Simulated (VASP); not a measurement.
Input

```
SYSTEM = InSb
PREC = Accurate ; ENCUT = 520
EDIFF = 1E-6 ; ISMEAR = 1
SIGMA = 0.1 ; LREAL = .FALSE.
LASPH = .TRUE. ; NELM = 60
ALGO = Fast ; ISIF = 2
LWAVE = .FALSE. ; LCHARG = .TRUE.
LDIPOL = .TRUE. ; IDIPOL = 3
DIPOL = 0.5 0.5 0.500 ; GGA = PS
LVHAR = .TRUE. ; LVACPOTAV = .TRUE.
KPAR = 8
```

Run with:

```sh
cat potpaw_PBE.64/In_d/POTCAR potpaw_PBE.64/Sb/POTCAR > POTCAR
mpirun -np 8 vasp_std > vasp.out
```

Not relaxed (largest force component 1.0 eV/Å).

Level of theory: Kohn-Sham DFT of a periodic cell, PBEsol, VASP PAW PBE potentials, recommended in VASP.

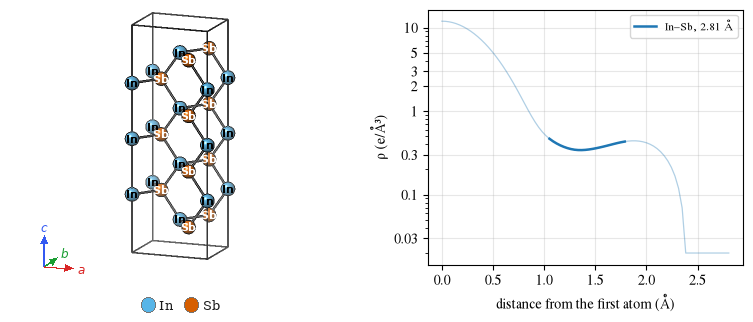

InSb (slab). Valence charge density (pseudo) along straight lines between neighbouring atoms. Thin, pale parts lie inside the atomic spheres. The structure is drawn too.

In a PAW calculation such maps are meaningful between the atoms, not at the nuclei.

Question: What can be read from the curves?

Answer: In–Sb (2.81 Å): the density is about 0.34 e/Å³ at the midpoint.

Timing: the VASP run behind this took 2.5 min on 8 MPI ranks of AMD EPYC 9R45 (Zen 5). The host was shared, so the time is rough.

Follow-up:

The output of the VASP run above holds a warning:

```
The minimum charge density times volume of the cell along the axis
of the dipole correction is larger 1E-1, which could mean that your
workfunction is not accurate as there is no field free region in
your cell. Please consider either increasing the size of your cell
along the dipole correction (vacuum dimension) or perhaps
increasing the precision of your calculation.
```

The vacuum is too thin. The density hasn't died away where the dipole correction puts its step in the potential, so the correction isn't reliable.

The run was repeated with 8 Å more vacuum around the slab, and nothing else changed.

The warning no longer appears.

|  | first run | second run |
| --- | --- | --- |
| energy per atom, σ → 0 (eV) | -3.6368 | -3.6395 |
| largest force on an atom (eV/Å) | 0.959 | 1.053 |

With the change the largest force rises by 0.094 eV/Å and the energy per atom falls by 0.0027 eV. As far as this setting goes, the second run's values are the better ones. The other settings are as before, and weren't tested. A separate warning, that VASP found no points to average the vacuum level over, does appear in the second run's output, so the level should be checked against the potential.

Both runs used VASP 6.6.1, the later one in a build with local bug fixes that don't change this comparison. The second took 50 min on one core of an Intel Xeon 6975P-C, on a shared host.
